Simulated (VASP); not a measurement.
Geometry relaxation of Be3CdSe4 (part 1 of 3)

- system: Be3CdSe4 (P1, 8 atoms in the cell)
- method: Kohn-Sham DFT of a periodic cell, PBE, VASP PAW PBE potentials, recommended, no spin polarisation (VASP 6.6.1)

The structure was built on a prototype by a generator; it need not be a known phase.

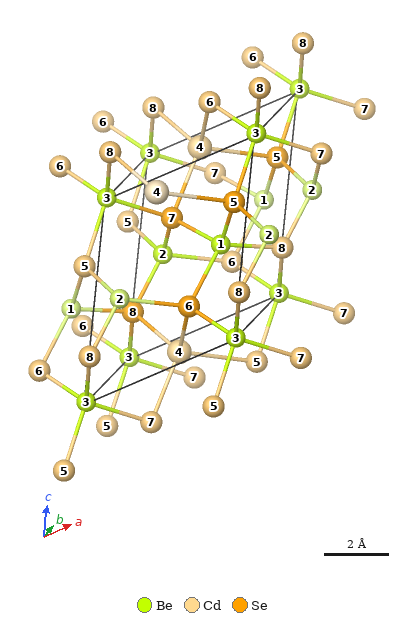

The starting structure (ball-and-stick view of the cell of the calculation, set on other vectors, seen slightly off an axis; neighbours outside the cell are drawn fainter; atoms are numbered from 1 in the order of the input). Near neighbours in the crystal (not all of them lie inside the picture): Be has 4 Se at 2.11 to 2.45 Å; Cd has 4 Se at 2.46 to 2.83 Å; Se has 3 Be at 2.11 to 2.45 Å and 1 Cd at 2.46 to 2.83 Å.

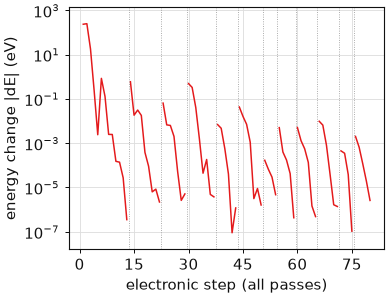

Convergence of the self-consistent field: energy change |dE| against the electronic step. Each stretch between dotted lines is the SCF of one geometry step of a relaxation. The 12 ionic steps take 4 to 13 electronic steps each. The density is held fixed in the first few steps, and dE rises again when its update begins.

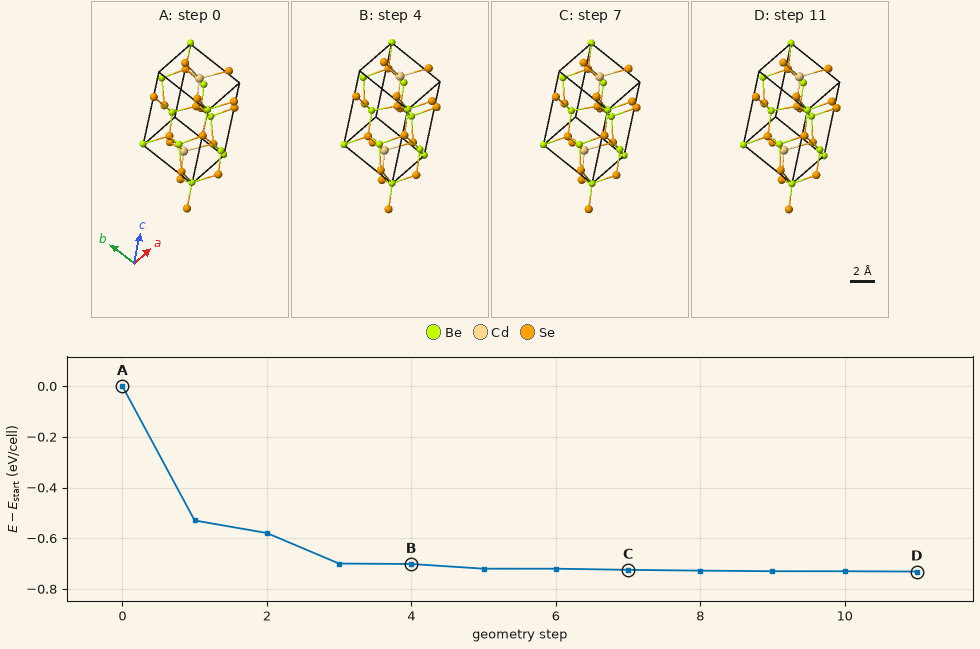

Frames of the relaxation (ball-and-stick view of the reduced cell, with bonded neighbours outside it, seen at an oblique angle) above the curves, on which the letters mark them (steps are counted from 0).

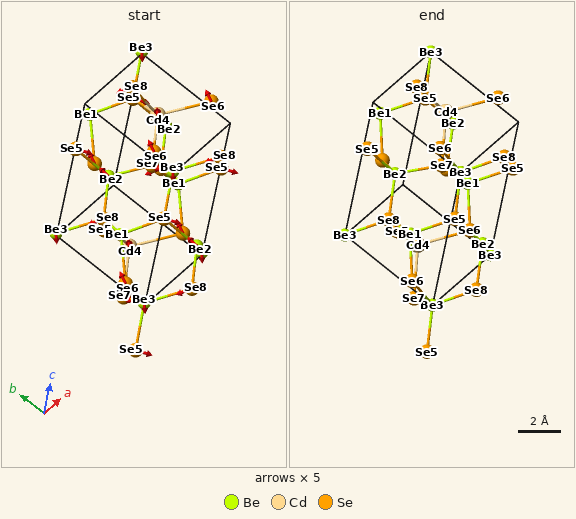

Before (left) and after (right) the relaxation, at one scale (ball-and-stick view of the reduced cell, with bonded neighbours outside it, seen at an oblique angle). The red arrows give the displacements (without the part carried along by the change of the cell), magnified 5 times. The energy falls by 0.731 eV per cell of the calculation in 11 geometry steps. The largest force component goes from 1.4 to 0.025 eV/Å. The largest moves relative to the cell, 0.17 Å, are those of Se5 and Se8. Largest moves by element: Se 0.17 Å, Be 0.14 Å, Cd 0.11 Å. Cell: a 5.451 → 5.461 Å (+0.2 %), b 5.486 → 5.465 Å (−0.4 %), c 6.558 → 6.607 Å (+0.7 %), α 66.5° → 65.7°, γ 89.5° → 90.0°. Volume −0.5 %. Among the contacts that change: Cd4–Se5 2.833 → 2.609 Å, Be2–Se8 2.112 → 2.291 Å, Be2–Se5 2.452 → 2.289 Å, Be3–Se8 2.407 → 2.253 Å. Among the angles that change: Be2–Se5–Cd4 93.1° → 102.0°, Be2–Se7–Cd4 110.2° → 102.9°, Se5–Be3–Se6 108.2° → 115.1°. The space group stays P1 (No. 1). (Atoms are counted from 1 in the order of the input.)

The input that produced these results follows, with the program's output.

**INCAR**
```
SYSTEM = Be3CdSe4
PREC = Normal
ENCUT = 520
EDIFF = 1E-5
ISMEAR = 0
SIGMA = 0.05
LREAL = Auto
LASPH = .TRUE.
NELM = 80
ALGO = Fast
ISIF = 3
LWAVE = .FALSE.
LCHARG = .FALSE.
GGA = PE
IBRION = 2
NSW = 110
EDIFFG = -0.03
ISYM = 0
KPAR = 4
```

**KPOINTS**
```
Automatic mesh
0
G
  5 5 5
  0 0 0
```

**POSCAR**
```
Be3CdSe4
1.0
   -2.6919859400      2.8069674800      5.4119446500
    2.7339086900     -2.6540082500      5.3555105000
    2.7166269400      2.6786492600     -5.3342033100
Be Cd Se
3 1 4
Direct
    0.7267718200      0.2309310900      0.4752603000
    0.2708762800      0.7528868700      0.5245875500
    0.9879791100      0.9900380300      0.9706645700
    0.5068519700      0.5048610300      0.0165165800
    0.0436043800      0.0821272600      0.4131166200
    0.9309687200      0.3549754100      0.0230768900
    0.6101565900      0.6232541900      0.5227000200
    0.3761976700      0.8934735500      0.9854715500
```

Launched with:
```bash
cat potpaw_PBE.64/Be/POTCAR potpaw_PBE.64/Cd/POTCAR potpaw_PBE.64/Se/POTCAR > POTCAR
mpirun -np 4 vasp_std > vasp.out
```

**OSZICAR**
```
N       E                     dE             d eps       ncg     rms          rms(c)
DAV:   1     0.235677009489E+03    0.23568E+03   -0.18429E+04  3276   0.140E+03
DAV:   2    -0.135708264610E+02   -0.24925E+03   -0.24414E+03  3998   0.278E+02
DAV:   3    -0.316053127040E+02   -0.18034E+02   -0.17979E+02  4076   0.806E+01
DAV:   4    -0.318474917214E+02   -0.24218E+00   -0.24189E+00  4280   0.954E+00
DAV:   5    -0.318499052797E+02   -0.24136E-02   -0.24125E-02  4216   0.974E-01    0.856E+00
RMM:   6    -0.310027906626E+02    0.84711E+00   -0.15392E+00  3276   0.577E+00    0.674E+00
RMM:   7    -0.308738119075E+02    0.12898E+00   -0.12624E+00  3276   0.407E+00    0.195E+00
RMM:   8    -0.308763086082E+02   -0.24967E-02   -0.89428E-02  3277   0.152E+00    0.788E-01
RMM:   9    -0.308787886530E+02   -0.24800E-02   -0.21724E-02  3278   0.782E-01    0.347E-01
RMM:  10    -0.308789406489E+02   -0.15200E-03   -0.48579E-03  3448   0.368E-01    0.920E-02
RMM:  11    -0.308790798573E+02   -0.13921E-03   -0.12021E-03  3276   0.177E-01    0.537E-02
RMM:  12    -0.308790525378E+02    0.27320E-04   -0.16831E-04  3106   0.699E-02    0.157E-02
RMM:  13    -0.308790528920E+02   -0.35421E-06   -0.78468E-05  2740   0.373E-02
   1 F= -.30879053E+02 E0= -.30879053E+02  d E =-.308791E+02
       N       E                     dE             d eps       ncg     rms          rms(c)
DAV:   1    -0.314762584523E+02   -0.59721E+00   -0.92645E+01  3366   0.536E+01    0.464E+00
RMM:   2    -0.314578552387E+02    0.18403E-01   -0.23084E+00  3276   0.106E+01    0.201E+00
RMM:   3    -0.314264507269E+02    0.31405E-01   -0.26131E-01  3282   0.312E+00    0.143E+00
RMM:   4    -0.314084707560E+02    0.17980E-01   -0.80835E-02  3276   0.144E+00    0.430E-01
RMM:   5    -0.314088547381E+02   -0.38398E-03   -0.13258E-02  3437   0.627E-01    0.206E-01
RMM:   6    -0.314087632627E+02    0.91475E-04   -0.23841E-03  3276   0.259E-01    0.334E-02
RMM:   7    -0.314087696166E+02   -0.63540E-05   -0.42799E-04  3388   0.112E-01    0.190E-02
RMM:   8    -0.314087780455E+02   -0.84289E-05   -0.14542E-04  3228   0.596E-02    0.108E-02
RMM:   9    -0.314087758329E+02    0.22126E-05   -0.27049E-05  2164   0.307E-02
   2 F= -.31408776E+02 E0= -.31408776E+02  d E =-.529723E+00
       N       E                     dE             d eps       ncg     rms          rms(c)
DAV:   1    -0.314733870689E+02   -0.64609E-01   -0.16777E+01  3552   0.220E+01    0.183E+00
RMM:   2    -0.314666583832E+02    0.67287E-02   -0.39913E-01  3276   0.404E+00    0.701E-01
RMM:   3    -0.314603163797E+02    0.63420E-02   -0.54013E-02  3279   0.136E+00    0.434E-01
RMM:   4    -0.314582882365E+02    0.20281E-02   -0.13951E-02  3283   0.600E-01    0.157E-01
RMM:   5    -0.314583415431E+02   -0.53307E-04   -0.21243E-03  3428   0.257E-01    0.785E-02
RMM:   6    -0.314583389200E+02    0.26231E-05   -0.36855E-04  3279   0.106E-01    0.112E-02
RMM:   7    -0.314583440363E+02   -0.51163E-05   -0.77006E-05  3043   0.468E-02
   3 F= -.31458344E+02 E0= -.31458344E+02  d E =-.579291E+00
       N       E                     dE             d eps       ncg     rms          rms(c)
DAV:   1    -0.319521344556E+02   -0.49380E+00   -0.18728E+01  3438   0.285E+01    0.434E+00
RMM:   2    -0.316216406829E+02    0.33049E+00   -0.13023E+00  3276   0.810E+00    0.164E+00
RMM:   3    -0.315806288894E+02    0.41012E-01   -0.28559E-01  3276   0.256E+00    0.986E-01
RMM:   4    -0.315790615588E+02    0.15673E-02   -0.44564E-02  3371   0.125E+00    0.425E-01
RMM:   5    -0.315790173651E+02    0.44194E-04   -0.14752E-02  3280   0.794E-01    0.220E-01
RMM:   6    -0.315788331467E+02    0.18422E-03   -0.28792E-03  3372   0.387E-01    0.616E-02
RMM:   7    -0.315788380263E+02   -0.48797E-05   -0.30532E-04  3336   0.106E-01    0.199E-02
RMM:   8    -0.315788418023E+02   -0.37760E-05   -0.59775E-05  2755   0.434E-02
   4 F= -.31578842E+02 E0= -.31578842E+02  d E =-.120498E+00
       N       E                     dE             d eps       ncg     rms          rms(c)
DAV:   1    -0.315858167181E+02   -0.69787E-02   -0.27134E-01  4360   0.353E+00    0.542E-01
RMM:   2    -0.315810833239E+02    0.47334E-02   -0.18032E-02  3276   0.995E-01    0.225E-01
RMM:   3    -0.315805124735E+02    0.57085E-03   -0.39066E-03  3276   0.296E-01    0.135E-01
RMM:   4    -0.315804719578E+02    0.40516E-04   -0.63216E-04  3354   0.135E-01    0.590E-02
RMM:   5    -0.315804720481E+02   -0.90301E-07   -0.15841E-04  3312   0.782E-02    0.250E-02
RMM:   6    -0.315804732415E+02   -0.11934E-05   -0.24092E-05  2097   0.358E-02
   5 F= -.31580473E+02 E0= -.31580473E+02  d E =-.122129E+00
       N       E                     dE             d eps       ncg     rms          rms(c)
DAV:   1    -0.316235974073E+02   -0.43125E-01   -0.33436E+00  3392   0.103E+01    0.114E+00
RMM:   2    -0.316073103563E+02    0.16287E-01   -0.95455E-02  3276   0.206E+00    0.515E-01
RMM:   3    -0.316001622029E+02    0.71482E-02   -0.17735E-02  3276   0.750E-01    0.229E-01
RMM:   4    -0.315990509919E+02    0.11112E-02   -0.52614E-03  3276   0.370E-01    0.107E-01
RMM:   5    -0.315990478372E+02    0.31546E-05   -0.55555E-04  3345   0.148E-01    0.326E-02
RMM:   6    -0.315990568661E+02   -0.90289E-05   -0.13029E-04  3340   0.609E-02    0.689E-03
RMM:   7    -0.315990584888E+02   -0.16227E-05   -0.20950E-05  2072   0.256E-02
   6 F= -.31599058E+02 E0= -.31599058E+02  d E =-.185852E-01
       N       E                     dE             d eps       ncg     rms          rms(c)
DAV:   1    -0.315992267732E+02   -0.16991E-03   -0.13139E-02  4254   0.639E-01    0.705E-02
RMM:   2    -0.315991603145E+02    0.66459E-04   -0.35525E-04  3276   0.124E-01    0.324E-02
RMM:   3    -0.315991309457E+02    0.29369E-04   -0.72819E-05  3276   0.469E-02    0.136E-02
RMM:   4    -0.315991262136E+02    0.47321E-05   -0.18978E-05  1970   0.222E-02
   7 F= -.31599126E+02 E0= -.31599126E+02  d E =-.186530E-01
       N       E                     dE             d eps       ncg     rms          rms(c)
DAV:   1    -0.316041813685E+02   -0.50504E-02   -0.42989E-01  3316   0.354E+00    0.244E-01
RMM:   2    -0.316037808186E+02    0.40055E-03   -0.70478E-03  3276   0.545E-01    0.110E-01
RMM:   3    -0.316036074660E+02    0.17335E-03   -0.11083E-03  3284   0.193E-01    0.636E-02
RMM:   4    -0.316035650107E+02    0.42455E-04   -0.26494E-04  3300   0.866E-02    0.241E-02
RMM:   5    -0.316035645805E+02    0.43024E-06   -0.40395E-05  2290   0.371E-02
   8 F= -.31603565E+02 E0= -.31603565E+02  d E =-.443837E-02
       N       E                     dE             d eps       ncg     rms          rms(c)
DAV:   1    -0.316086831807E+02   -0.51182E-02   -0.14058E+00  3314   0.640E+00    0.441E-01
RMM:   2    -0.316073890743E+02    0.12941E-02   -0.23133E-02  3276   0.994E-01    0.198E-01
RMM:   3    -0.316068301369E+02    0.55894E-03   -0.36048E-03  3283   0.349E-01    0.116E-01
RMM:   4    -0.316066944559E+02    0.13568E-03   -0.87993E-04  3296   0.157E-01    0.437E-02
RMM:   5    -0.316066959227E+02   -0.14667E-05   -0.13982E-04  3408   0.680E-02    0.180E-02
RMM:   6    -0.316066964078E+02   -0.48518E-06   -0.22170E-05  2051   0.269E-02
   9 F= -.31606696E+02 E0= -.31606696E+02  d E =-.757019E-02
       N       E                     dE             d eps       ncg     rms          rms(c)
DAV:   1    -0.316164852375E+02   -0.97893E-02   -0.68361E-01  3482   0.495E+00    0.611E-01
RMM:   2    -0.316099156853E+02    0.65696E-02   -0.21556E-02  3276   0.107E+00    0.249E-01
RMM:   3    -0.316091021931E+02    0.81349E-03   -0.52218E-03  3276   0.338E-01    0.156E-01
RMM:   4    -0.316090634967E+02    0.38696E-04   -0.75786E-04  3392   0.159E-01    0.622E-02
RMM:   5    -0.316090651606E+02   -0.16639E-05   -0.25051E-04  3279   0.991E-02    0.294E-02
RMM:   6    -0.316090637729E+02    0.13877E-05   -0.45752E-05  2430   0.507E-02
  10 F= -.31609064E+02 E0= -.31609064E+02  d E =-.236737E-02
       N       E                     dE             d eps       ncg     rms          rms(c)
DAV:   1    -0.316095163147E+02   -0.45115E-03   -0.35392E-02  4280   0.113E+00    0.143E-01
RMM:   2    -0.316091650007E+02    0.35131E-03   -0.11272E-03  3276   0.246E-01    0.590E-02
RMM:   3    -0.316091267621E+02    0.38239E-04   -0.28389E-04  3276   0.763E-02    0.355E-02
RMM:   4    -0.316091266554E+02    0.10671E-06   -0.36144E-05  2236   0.333E-02
  11 F= -.31609127E+02 E0= -.31609127E+02  d E =-.243025E-02
       N       E                     dE             d eps       ncg     rms          rms(c)
DAV:   1    -0.316111601893E+02   -0.20334E-02   -0.59012E-01  3304   0.401E+00    0.279E-01
RMM:   2    -0.316105002595E+02    0.65993E-03   -0.82406E-03  3276   0.609E-01    0.110E-01
RMM:   3    -0.316103824206E+02    0.11784E-03   -0.13626E-03  3276   0.205E-01    0.714E-02
RMM:   4    -0.316103630437E+02    0.19377E-04   -0.26596E-04  3340   0.867E-02    0.283E-02
RMM:   5    -0.316103604394E+02    0.26042E-05   -0.49441E-05  2756   0.435E-02
  12 F= -.31610360E+02 E0= -.31610360E+02  d E =-.123378E-02
```

**Parts of OUTCAR**
```
SYSTEM = Be3CdSe4
   PREC = Normal
   ENCUT = 520
   EDIFF = 1E-5
   ISMEAR = 0
   LREAL = Auto
   LASPH = .TRUE.
   NELM = 80
   ISIF = 3
   GGA = PE
   IBRION = 2
   NSW = 110
   EDIFFG = -0.03
   ISYM = 0

 ion  position               nearest neighbor table
   1  0.727  0.231  0.475-   5 2.20   8 2.21   7 2.31   6 2.43
   2  0.271  0.753  0.525-   8 2.11   7 2.15   6 2.36   5 2.45
   3  0.988  0.990  0.971-   6 2.13   5 2.31   7 2.39   8 2.41
   4  0.507  0.505  0.017-   7 2.46   8 2.52   6 2.66   5 2.83
   5  0.044  0.082  0.413-   1 2.20   3 2.31   2 2.45   4 2.83
   6  0.931  0.355  0.023-   3 2.13   2 2.36   1 2.43   4 2.66
   7  0.610  0.623  0.523-   2 2.15   1 2.31   3 2.39   4 2.46
   8  0.376  0.893  0.985-   2 2.11   1 2.21   3 2.41   4 2.52

IMPORTANT INFORMATION: All symmetrisations will be switched off!
NOSYMM: (Re-)initialisation of all symmetry stuff for point group C_1.

----------------------------------------------------------------------------------------

                                     Primitive cell

  volume of cell :     160.9330

  direct lattice vectors                    reciprocal lattice vectors
    -2.691985940  2.806967480  5.411944650    -0.001171386  0.181020374  0.090305495
     2.733908690 -2.654008250  5.355510500     0.183117445 -0.002129050  0.092189738
     2.716626940  2.678649260 -5.334203310     0.182660440  0.181521033 -0.003289816

  length of vectors
     6.664457940  6.572633356  6.558120824     0.202298864  0.205025558  0.257537463

  position of ions in fractional coordinates (direct lattice)
     0.726771820  0.230931090  0.475260300
     0.270876280  0.752886870  0.524587550
     0.987979110  0.990038030  0.970664570
     0.506851970  0.504861030  0.016516580
     0.043604380  0.082127260  0.413116620
     0.930968720  0.354975410  0.023076890
     0.610156590  0.623254190  0.522700020
     0.376197670  0.893473550  0.985471550

  ion indices of the primitive-cell ions
   primitive index   ion index
                 1           1
                 2           2
                 3           3
                 4           4
                 5           5
                 6           6
                 7           7
                 8           8

----------------------------------------------------------------------------------------

 KPOINTS: Automatic mesh

Automatic generation of k-mesh.
 Grid dimensions read from file:
 generate k-points for:    5    5    5

 Generating k-lattice:

  Cartesian coordinates                     Fractional coordinates (reciprocal lattice)
    -0.000234277  0.036204075  0.018061099     0.200000000 -0.000000000  0.000000000
     0.036623489 -0.000425810  0.018437948    -0.000000000  0.200000000  0.000000000
     0.036532088  0.036304207 -0.000657963     0.000000000 -0.000000000  0.200000000

  Length of vectors
     0.040459773  0.041005112  0.051507493

  Shift w.r.t. Gamma in fractional coordinates (k-lattice)
     0.000000000  0.000000000  0.000000000

 Subroutine IBZKPT returns following result:
 ===========================================

 Found     63 irreducible k-points:

 Following reciprocal coordinates:
            Coordinates               Weight
  0.000000  0.000000  0.000000      1.000000
  0.200000  0.000000 -0.000000      2.000000
  0.400000  0.000000 -0.000000      2.000000
 -0.000000  0.200000  0.000000      2.000000
  0.200000  0.200000 -0.000000      2.000000
  0.400000  0.200000 -0.000000      2.000000
 -0.400000  0.200000  0.000000      2.000000
 -0.200000  0.200000  0.000000      2.000000
 -0.000000  0.400000  0.000000      2.000000
  0.200000  0.400000  0.000000      2.000000
  0.400000  0.400000 -0.000000      2.000000
 -0.400000  0.400000  0.000000      2.000000
 -0.200000  0.400000 -0.000000      2.000000
 -0.000000  0.000000  0.200000      2.000000
  0.200000  0.000000  0.200000      2.000000
  0.400000 -0.000000  0.200000      2.000000
 -0.400000  0.000000  0.200000      2.000000
 -0.200000  0.000000  0.200000      2.000000
 -0.000000  0.200000  0.200000      2.000000
  0.200000  0.200000  0.200000      2.000000
  0.400000  0.200000  0.200000      2.000000
 -0.400000  0.200000  0.200000      2.000000
 -0.200000  0.200000  0.200000      2.000000
 -0.000000  0.400000  0.200000      2.000000
 [... further k-points ...]
```

(Continued in part 2 of 3.)

Time and hardware: the PBE cell relaxation behind this (8 atoms in its input) took 13 min (wall time) on 4 MPI ranks of Intel Xeon Platinum 8375C (Ice Lake). The host was shared, so the time is rough.

Checking the settings:

The output of the VASP run above holds a warning:

```
You have a (more or less) 'small supercell' and for smaller cells
it is recommended to use the reciprocal-space projection scheme!
The real-space optimization is not efficient for small cells and it
is also less accurate ...
Therefore, set LREAL=.FALSE. in the INCAR file.
```

LREAL = Auto evaluates the projectors on a real-space grid. That approximation is meant to save time in large cells, and LREAL = .FALSE. avoids its error.

So the calculation was run again with this line in the INCAR, all else as before:

```
LREAL = .FALSE.
```

The warning no longer appears.

|  | first run | second run |
| --- | --- | --- |
| energy per atom, σ → 0 (eV) | -3.9513 | -3.9512 |
| relaxed length of the third cell vector (Å) | 6.607 | 6.608 |

Here the values hardly move, which could only be known by checking. The table's cell vectors are those of the input file, which needn't be the axes named or drawn above.

Both runs used VASP 6.6.1, the later one in a build with local bug fixes. The second took 10 min on one core of an Intel Xeon 6975P-C, on a shared host.
